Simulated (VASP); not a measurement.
## Run report: Ru, geometry relaxation (part 3 of 3)

Ru (P6₃/mmc, 2 atoms in the cell); Kohn-Sham DFT of a periodic cell, PBE, VASP PAW PBE potentials, recommended, no spin polarisation (VASP 6.6.1); cutoff 230 eV, 18×18×10 k-mesh, methfessel-paxton of 0.1 eV. The structure was built on a prototype by a generator; it need not be a known phase.

Geometry of the input (Å; fractional positions):
```
2.6900  0.0000  0.0000
-1.3450  2.3296  0.0000
0.0000  0.0000  4.2500
Ru 0.3333  0.6667  0.2500
Ru 0.6667  0.3333  0.7500
```

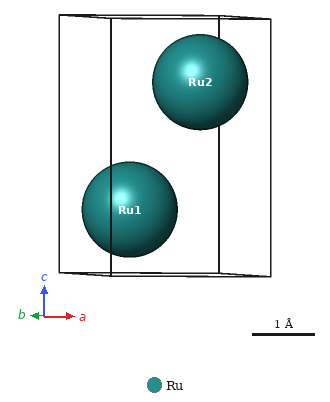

The geometry at step 4, counting from 0 (spheres-only view of the cell of the calculation, seen at an oblique angle; atoms are numbered from 1 in the order of the input).

## Parts of OUTCAR, continued
```
 -----------------------------------------------------------------------------
  energy-cutoff  :      230.00
  volume of cell :       26.06
      direct lattice vectors                 reciprocal lattice vectors
     2.670135212  0.000000000  0.000000000     0.374512869  0.216225106  0.000000000
    -1.335067606  2.312404929 -0.000000000     0.000000000  0.432450211  0.000000000
    -0.000000000  0.000000000  4.220321605     0.000000000  0.000000000  0.236948767

 POSITION                                       TOTAL-FORCE (eV/Angst)
 -----------------------------------------------------------------------------------
     -0.00000      1.54160      1.05508         0.000000      0.000000      0.000000
      1.33507      0.77080      3.16524        -0.000000     -0.000000      0.000000
 -----------------------------------------------------------------------------------
    total drift:                               -0.000004      0.000002     -0.000000

  FREE ENERGIE OF THE ION-ELECTRON SYSTEM (eV)
  ---------------------------------------------------
  free  energy   TOTEN  =       -18.3314342670 eV

  energy  without entropy=      -18.3308229051  energy(sigma->0) =      -18.33123048

--------------------------------------- Ionic step        6  -------------------------------------------

 number of electron      27.9999970 magnetization

------------------------ aborting loop because EDIFF is reached ----------------------------------------

  FORCE on cell =-STRESS in cart. coord.  units (eV):
  Direction    XX          YY          ZZ          XY          YZ          ZX
  --------------------------------------------------------------------------------------
  -------------------------------------------------------------------------------------
  Total       -0.1081939     -0.1081939     -0.3289575     -0.0000000      0.0000000      0.0000000
  in kB       -6.6370684     -6.6370684    -20.1796438     -0.0000000      0.0000000      0.0000000
  external PRESSURE =     -11.1512602 kB  Pullay stress =       0.0000000 kB

 VOLUME and BASIS-vectors are now :
 -----------------------------------------------------------------------------
  energy-cutoff  :      230.00
  volume of cell :       26.12
      direct lattice vectors                 reciprocal lattice vectors
     2.669406941 -0.000000000  0.000000000     0.374615045  0.216284096  0.000000000
    -1.334703470  2.311774227  0.000000000     0.000000000  0.432568193  0.000000000
    -0.000000000 -0.000000000  4.232302136    -0.000000000 -0.000000000  0.236278027

 POSITION                                       TOTAL-FORCE (eV/Angst)
 -----------------------------------------------------------------------------------
     -0.00000      1.54118      1.05808         0.000000     -0.000000      0.000000
      1.33470      0.77059      3.17423        -0.000000      0.000000      0.000000
 -----------------------------------------------------------------------------------
    total drift:                               -0.000004      0.000002     -0.000000

  FREE ENERGIE OF THE ION-ELECTRON SYSTEM (eV)
  ---------------------------------------------------
  free  energy   TOTEN  =       -18.3311988234 eV

  energy  without entropy=      -18.3306996424  energy(sigma->0) =      -18.33103243

--------------------------------------- Ionic step        7  -------------------------------------------

 number of electron      27.9999966 magnetization

------------------------ aborting loop because EDIFF is reached ----------------------------------------

  FORCE on cell =-STRESS in cart. coord.  units (eV):
  Direction    XX          YY          ZZ          XY          YZ          ZX
  --------------------------------------------------------------------------------------
  -------------------------------------------------------------------------------------
  Total       -0.0442239     -0.0442239     -0.0071606     -0.0000000      0.0000000      0.0000000
  in kB       -2.7171284     -2.7171284     -0.4399504     -0.0000000      0.0000000      0.0000000
  external PRESSURE =      -1.9580691 kB  Pullay stress =       0.0000000 kB

 VOLUME and BASIS-vectors are now :
 -----------------------------------------------------------------------------
  energy-cutoff  :      230.00
  volume of cell :       26.08
      direct lattice vectors                 reciprocal lattice vectors
     2.669905049 -0.000000000  0.000000000     0.374545155  0.216243746  0.000000000
    -1.334952525  2.312205602 -0.000000000     0.000000000  0.432487491  0.000000000
    -0.000000000 -0.000000000  4.224107929     0.000000000  0.000000000  0.236736375

 POSITION                                       TOTAL-FORCE (eV/Angst)
 -----------------------------------------------------------------------------------
     -0.00000      1.54147      1.05603         0.000000     -0.000000      0.000000
      1.33495      0.77074      3.16808        -0.000000      0.000000      0.000000
 -----------------------------------------------------------------------------------
    total drift:                               -0.000004      0.000002     -0.000000

  FREE ENERGIE OF THE ION-ELECTRON SYSTEM (eV)
  ---------------------------------------------------
  free  energy   TOTEN  =       -18.3314982301 eV

  energy  without entropy=      -18.3309159655  energy(sigma->0) =      -18.33130414

--------------------------------------- Ionic step        8  -------------------------------------------

 number of electron      27.9999969 magnetization

------------------------ aborting loop because EDIFF is reached ----------------------------------------

  FORCE on cell =-STRESS in cart. coord.  units (eV):
  Direction    XX          YY          ZZ          XY          YZ          ZX
  --------------------------------------------------------------------------------------
  -------------------------------------------------------------------------------------
  Total        0.1136856      0.1136856      0.0225738      0.0000000      0.0000000      0.0000000
  in kB        6.9938855      6.9938855      1.3887321      0.0000000      0.0000000      0.0000000
  external PRESSURE =       5.1255011 kB  Pullay stress =       0.0000000 kB

 VOLUME and BASIS-vectors are now :
 -----------------------------------------------------------------------------
  energy-cutoff  :      230.00
  volume of cell :       26.04
      direct lattice vectors                 reciprocal lattice vectors
     2.667747381 -0.000000000 -0.000000000     0.374848086  0.216418643  0.000000000
    -1.333873691  2.310337007  0.000000000     0.000000000  0.432837286  0.000000000
    -0.000000000 -0.000000000  4.225494490    -0.000000000 -0.000000000  0.236658692

 POSITION                                       TOTAL-FORCE (eV/Angst)
 -----------------------------------------------------------------------------------
     -0.00000      1.54022      1.05637        -0.000000      0.000000      0.000000
      1.33387      0.77011      3.16912         0.000000     -0.000000      0.000000
 -----------------------------------------------------------------------------------
    total drift:                               -0.000004      0.000002     -0.000000

  FREE ENERGIE OF THE ION-ELECTRON SYSTEM (eV)
  ---------------------------------------------------
  free  energy   TOTEN  =       -18.3314467127 eV

  energy  without entropy=      -18.3309108349  energy(sigma->0) =      -18.33126809

--------------------------------------- Ionic step        9  -------------------------------------------

 number of electron      27.9999967 magnetization

 Free energy of the ion-electron system (eV)
  ---------------------------------------------------
  ext. energy  EPLUGINS =         0.00000000
  ---------------------------------------------------
  free energy    TOTEN  =       -18.33150858 eV

  energy without entropy =      -18.33093898  energy(sigma->0) =      -18.33131871

 E-fermi :  13.5855     XC(G=0): -14.3733

 val. band max:       13.5802895484   @ k =   0.1667   0.0000   0.4000
 cond. band min:      13.5908681354   @ k =   0.1667   0.1111   0.3000
 fundamental gap:      0.0105785870
 Fermi energy:        13.5854763580

 k-point     1 :       0.0000    0.0000    0.0000
  band No.  band energies     occupation
      1     -30.2033      2.00000
      2     -29.1503      2.00000
      3     -29.1503      2.00000
      4     -28.9588      2.00000
      5     -28.9588      2.00000
      6     -28.8841      2.00000
      7       5.3675      2.00000
      8       7.0725      2.00000
      9      10.8358      2.00000
     10      10.8358      2.00000
     11      11.0307      2.00000
     12      11.5630      2.00000
     13      11.5630      2.00000
     14      12.1207      2.00000
     15      12.1207      2.00000
     16      14.8538     -0.00000
     17      14.8538     -0.00000
     18      14.9501     -0.00000

 k-point     2 :       0.0556   -0.0000    0.0000
  band No.  band energies     occupation
      1     -30.1866      2.00000
      2     -29.1581      2.00000
      3     -29.1531      2.00000
      4     -28.9777      2.00000
      5     -28.9587      2.00000
      6     -28.8876      2.00000
      7       5.4878      2.00000
      8       7.1658      2.00000
      9      10.5802      2.00000
     10      10.9365      2.00000
     11      11.2578      2.00000
     12      11.5094      2.00000
     13      11.6549      2.00000
     14      12.0020      2.00000
     15      12.0445      2.00000
     16      13.7367     -0.05418
     17      14.9034     -0.00000
     18      16.2310      0.00000

 k-point     3 :       0.1111   -0.0000    0.0000
  band No.  band energies     occupation
      1     -30.1483      2.00000
      2     -29.2360      2.00000
      3     -29.1699      2.00000
      4     -29.0521      2.00000
      5     -28.9577      2.00000
      6     -28.9022      2.00000
      7       5.8347      2.00000
      8       7.4203      2.00000
      9      10.2145      2.00000
     10      11.2271      2.00000
     11      11.3357      2.00000
     12      11.5645      2.00000
     13      11.6109      2.00000
     14      11.8422      2.00000
     15      11.9229      2.00000
     16      12.8870      2.00000
     17      15.0284     -0.00000
     18      17.6465      0.00000

 k-point     4 :       0.1667    0.0000    0.0000
  band No.  band energies     occupation
      1     -30.1005      2.00000
      2     -29.3527      2.00000
      3     -29.2095      2.00000
      4     -29.1681      2.00000
      5     -28.9697      2.00000
      6     -28.9258      2.00000
      7       6.3611      2.00000
      8       7.7456      2.00000
      9       9.8780      2.00000
     10      10.7964      2.00000
     11      11.1572      2.00000
     12      11.5660      2.00000
     13      11.6951      2.00000
     14      12.0230      2.00000
     15      12.3531      2.00000
     16      12.4184      2.00000
     17      15.1816     -0.00000
     18      19.1128      0.00000

 k-point     5 :       0.2222   -0.0000    0.0000
  band No.  band energies     occupation
      1     -30.0265      2.00000
      2     -29.4930      2.00000
      3     -29.3024      2.00000
      4     -29.2541      2.00000
      5     -28.9866      2.00000
      6     -28.9663      2.00000
      7       6.9665      2.00000
      8       7.9564      2.00000
      9       9.7418      2.00000
     10       9.9590      2.00000
     11      11.0537      2.00000
     12      11.2667      2.00000
     13      12.1184      2.00000
     14      12.3145      2.00000
     15      12.5802      2.00000
     16      12.9174      2.00000
     17      15.3289     -0.00000
     18      20.6006      0.00000

 [... the levels of 18 k-points are left out ...]

 k-point    24 :       0.3889    0.1111    0.0000
  band No.  band energies     occupation
      1     -29.9533      2.00000
      2     -29.7435      2.00000
      3     -29.6672      2.00000
      4     -29.4417      2.00000
      5     -29.2247      2.00000
      6     -29.1324      2.00000
      7       7.4972      2.00000
      8       7.8485      2.00000
      9       8.2675      2.00000
     10      10.3597      2.00000
     11      11.0620      2.00000
     12      11.3610      2.00000
     13      11.9554      2.00000
     14      14.8165     -0.00000
     15      15.1701     -0.00000
     16      15.4819     -0.00000
     17      17.5767      0.00000
     18      21.3688      0.00000

 [... further k-points ...]

------------------------ aborting loop because EDIFF is reached ----------------------------------------

  FORCE on cell =-STRESS in cart. coord.  units (eV):
  Direction    XX          YY          ZZ          XY          YZ          ZX
  --------------------------------------------------------------------------------------
  -------------------------------------------------------------------------------------
  Total        0.0018090      0.0018090      0.0015395     -0.0000000      0.0000000      0.0000000
  in kB        0.1111846      0.1111846      0.0946246     -0.0000000      0.0000000      0.0000000
  external PRESSURE =       0.1056646 kB  Pullay stress =       0.0000000 kB

 VOLUME and BASIS-vectors are now :
 -----------------------------------------------------------------------------
  energy-cutoff  :      230.00
  volume of cell :       26.07
      direct lattice vectors                 reciprocal lattice vectors
     2.669274635 -0.000000000 -0.000000000     0.374633613  0.216294817  0.000000000
    -1.334637318  2.311659647 -0.000000000     0.000000000  0.432589634  0.000000000
    -0.000000000 -0.000000000  4.224513046     0.000000000  0.000000000  0.236713673

 POSITION                                       TOTAL-FORCE (eV/Angst)
 -----------------------------------------------------------------------------------
     -0.00000      1.54111      1.05613        -0.000000     -0.000000      0.000000
      1.33464      0.77055      3.16838         0.000000      0.000000      0.000000
 -----------------------------------------------------------------------------------
    total drift:                               -0.000004      0.000002     -0.000000

  FREE ENERGIE OF THE ION-ELECTRON SYSTEM (eV)
  ---------------------------------------------------
  free  energy   TOTEN  =       -18.3315085777 eV

  energy  without entropy=      -18.3309389825  energy(sigma->0) =      -18.33131871

 reached required accuracy - stopping structural energy minimisation
```

## CONTCAR
```
Ru
   1.00000000000000
     2.6692746351709493   -0.0000000000000000   -0.0000000000000000
    -1.3346373175854747    2.3116596474671049   -0.0000000000000000
    -0.0000000000000000   -0.0000000000000000    4.2245130460368303
  Ru
     2
Direct
     0.3333333300000021    0.6666666699999979    0.2500000000000000
     0.6666666699999979    0.3333333300000021    0.7500000000000000

  0.00000000E+00  0.00000000E+00  0.00000000E+00
  0.00000000E+00  0.00000000E+00  0.00000000E+00
```

## Trajectory as extended XYZ (Å, eV, eV/Å), 9 frames, from step=0 to step=8
```
2
Lattice="2.6900 0.0000 0.0000 -1.3450 2.3296 0.0000 0.0000 0.0000 4.2500" Properties=species:S:1:pos:R:3:forces:R:3 step=0 energy=-18.31026
Ru    0.0000    1.5531    1.0625    0.0000   0.0000   0.0000
Ru    1.3450    0.7765    3.1875    0.0000   0.0000   0.0000
2
Lattice="2.5596 0.0000 0.0000 -1.2798 2.2167 -0.0000 -0.0000 0.0000 4.0552" Properties=species:S:1:pos:R:3:forces:R:3 step=1 energy=-17.61261
Ru    0.0000    1.4778    1.0138    0.0000   0.0000   0.0000
Ru    1.2798    0.7389    3.0414    0.0000   0.0000   0.0000
2
Lattice="2.6715 0.0000 0.0000 -1.3357 2.3136 -0.0000 -0.0000 0.0000 4.2223" Properties=species:S:1:pos:R:3:forces:R:3 step=2 energy=-18.33138
Ru    0.0000    1.5424    1.0556    0.0000   0.0000   0.0000
Ru    1.3357    0.7712    3.1668    0.0000   0.0000   0.0000
2
Lattice="2.6705 0.0000 0.0000 -1.3353 2.3127 -0.0000 -0.0000 0.0000 4.2209" Properties=species:S:1:pos:R:3:forces:R:3 step=3 energy=-18.33144
Ru    0.0000    1.5418    1.0552    0.0000   0.0000   0.0000
Ru    1.3353    0.7709    3.1657    0.0000   0.0000   0.0000
2
Lattice="2.6701 0.0000 0.0000 -1.3351 2.3124 -0.0000 -0.0000 0.0000 4.2203" Properties=species:S:1:pos:R:3:forces:R:3 step=4 energy=-18.33143
Ru    0.0000    1.5416    1.0551    0.0000   0.0000   0.0000
Ru    1.3351    0.7708    3.1652    0.0000   0.0000   0.0000
2
Lattice="2.6694 -0.0000 0.0000 -1.3347 2.3118 0.0000 -0.0000 -0.0000 4.2323" Properties=species:S:1:pos:R:3:forces:R:3 step=5 energy=-18.33120
Ru    0.0000    1.5412    1.0581    0.0000   0.0000   0.0000
Ru    1.3347    0.7706    3.1742    0.0000   0.0000   0.0000
2
Lattice="2.6699 -0.0000 0.0000 -1.3350 2.3122 -0.0000 -0.0000 -0.0000 4.2241" Properties=species:S:1:pos:R:3:forces:R:3 step=6 energy=-18.33150
Ru    0.0000    1.5415    1.0560    0.0000   0.0000   0.0000
Ru    1.3350    0.7707    3.1681    0.0000   0.0000   0.0000
2
Lattice="2.6677 -0.0000 -0.0000 -1.3339 2.3103 0.0000 -0.0000 -0.0000 4.2255" Properties=species:S:1:pos:R:3:forces:R:3 step=7 energy=-18.33145
Ru    0.0000    1.5402    1.0564    0.0000   0.0000   0.0000
Ru    1.3339    0.7701    3.1691    0.0000   0.0000   0.0000
2
Lattice="2.6693 -0.0000 -0.0000 -1.3346 2.3117 -0.0000 -0.0000 -0.0000 4.2245" Properties=species:S:1:pos:R:3:forces:R:3 step=8 energy=-18.33151
Ru    0.0000    1.5411    1.0561    0.0000   0.0000   0.0000
Ru    1.3346    0.7706    3.1684    0.0000   0.0000   0.0000
```

## Results in brief

| quantity | value |
| --- | --- |
| outcome | converged |
| space group (tolerance 0.01 Å) | P6₃/mmc (194) |
| electrons treated | 28 |
| free energy | −18.3315 eV |
| Fermi energy | 13.585 eV |
| gap on the k-point mesh | none (metallic) |
| pressure | 0.01 GPa |
| final volume | 26.07 Å³ |
| largest force (length of the vector) at the end | under 0.001 eV/Å |
| final cell | a = 2.669 Å, b = 2.669 Å, c = 4.225 Å, α = 90.00°, β = 90.00°, γ = 120.00° |
| wall time | 1.8 min |
| peak memory | 0.14 GiB |

Hardware: one MPI rank of Intel Xeon Platinum 8488C (Sapphire Rapids). The host was shared with other jobs.

Checking the settings:

There is a fault in the input of the VASP run above. ENCUT = 230 eV lies below the default cutoff (ENMAX) of the Ru_pv potential. An incomplete basis shows most in the stress, where it acts as a false pressure (Pulay stress), and so also in a relaxed cell. The usual choice for stresses is about 1.3 times the largest ENMAX.

So the calculation was run again with this line in the INCAR, and nothing else changed:

```
ENCUT = 320
```

|  | first run | second run |
| --- | --- | --- |
| relaxed volume per atom (Å³) | 13.03 | 13.70 |
| relaxed length of the first cell vector (Å) | 2.669 | 2.715 |
| relaxed length of the third cell vector (Å) | 4.225 | 4.292 |

With the change the relaxed volume per atom grows by 0.67 Å³ (5.1 %). As far as this setting goes, the second run's values are the better ones. The other settings and the input cell are as before, and weren't tested.

Both runs used VASP 6.6.1, the later one in a build with local bug fixes that don't change this comparison. The second took 137 s on one core of an Intel Xeon Platinum 8375C, on a shared host.

Command line:

```sh
cat potpaw_PBE.64/Ru_pv/POTCAR > POTCAR
mpirun -np 1 vasp_std > vasp.out
```
